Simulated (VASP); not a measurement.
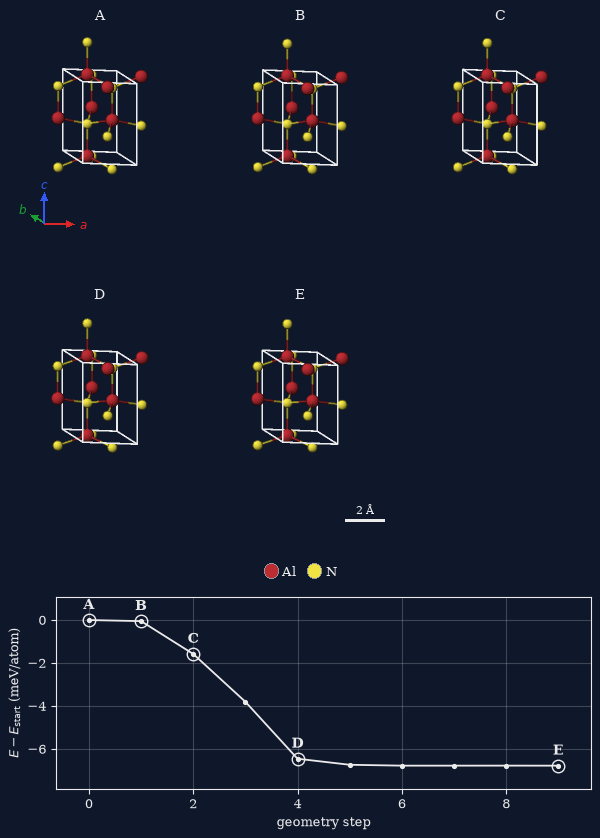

Frames of a relaxation of crystalline AlN (set up in P6_3mc), marked on the history of the run. The picture is a ball-and-stick view of the cell of the calculation, seen slightly off an axis.

The run lets cell and atoms move.

Method: Kohn-Sham DFT of a periodic cell, PBE, VASP PAW PBE potentials, recommended in VASP.

The input:
```
ALGO = Normal
EDIFF = 1E-7
EDIFFG = -0.002
ENCUT = 200
GGA = PE
IBRION = 2
ISIF = 4
ISMEAR = 0
LASPH = True
LCHARG = False
LREAL = False
LWAVE = False
NELM = 60
NSW = 80
PREC = Accurate
SIGMA = 0.02
```

Command:
```bash
cat potpaw_PBE.64/Al/POTCAR potpaw_PBE.64/N/POTCAR > POTCAR
mpirun -np 1 vasp_std > vasp.out
```

**What happens along the run?**

The largest moves relative to the cell, 0.039 Å, are those of Al and N atoms. By element the largest moves are N 0.039 Å, Al 0.039 Å. The drawn cell changes at constant volume: a = b 2.865 → 2.910 Å (+1.6 %), c 4.422 → 4.286 Å (−3.1 %). Some distances before and after: Al–N 1.744 → 1.767 Å. Among the angles between lasting bonds that change: N–Al–N 105.8° → 102.6°, Al–N–Al 105.8° → 102.6°, Al–N–Al 112.9° → 115.4°. The space group stays P6_3mc (No. 186). Over 9 geometry steps the energy falls by 6.8 meV per atom. Largest force component: 0.058 eV/Å at the start, 0.0013 eV/Å at the end. The pressure goes from 3.39 to −0.84 GPa. It ran on 1 thread of Intel(R) Xeon(R) 6975P-C (Granite Rapids), with other jobs on the host. From step 0 to 1: energy −0.1 meV per atom. From step 1 to 2: energy −1.5 meV per atom. From step 2 to 4: Al and N atoms move most (0.03 Å), energy −4.9 meV per atom. From step 4 to 9: energy −0.3 meV per atom.

```tsv
step	E − E(0), meV/atom	largest force component, eV/Å	pressure, GPa
0	0.00	0.0584	3.39
1	-0.05	0.7121	2.55
2	-1.58	0.3822	2.95
3	-3.80	0.2667	2.29
4	-6.45	0.0667	0.45
5	-6.74	0.0170	-0.31
6	-6.78	0.0041	-0.74
7	-6.78	0.0081	-0.82
8	-6.77	0.0113	-0.87
9	-6.78	0.0013	-0.84
```

Timing: the PBE cell relaxation behind this (4 atoms in its input) took 21 s of wall time on one MPI rank of Intel Xeon 6975P-C (Granite Rapids). The machine was shared with other jobs, which can slow a run.

Follow-up:

A setting needs another look in the VASP run above. ENCUT = 200 eV lies below the default cutoff (ENMAX) of the N potential. An incomplete basis shows most in the stress, where it acts as a false pressure (Pulay stress), and so also in a relaxed cell. The usual choice for stresses is about 1.3 times the largest ENMAX.

So the calculation was run again with this line in the INCAR, and nothing else changed:

```
ENCUT = 520
```

|  | first run | second run |
| --- | --- | --- |
| volume per atom, which ISIF = 4 holds fixed (Å³) | 7.86 | 7.86 |
| relaxed length of the first cell vector (Å) | 2.910 | 3.085 |
| relaxed length of the third cell vector (Å) | 4.286 | 3.812 |
| gap on the k mesh (eV) | 4.62 | 4.53 |

With the change the third cell vector shrinks by 0.474 Å (11 %) and the first cell vector grows by 0.175 Å (6.0 %). As far as this setting goes, the second run's values are the better ones. But the second run ends far from its input cell, whose plane waves it kept, so it should be relaxed again from there. The other settings and the input cell are as before, and weren't tested. The table's cell vectors are those of the input file, which needn't be the axes named or drawn above.

Both runs used VASP 6.6.1, the later one in a build with local bug fixes that don't change this comparison. The second took 6.0 min on one core of an Intel Xeon Platinum 8259CL, on a shared host.
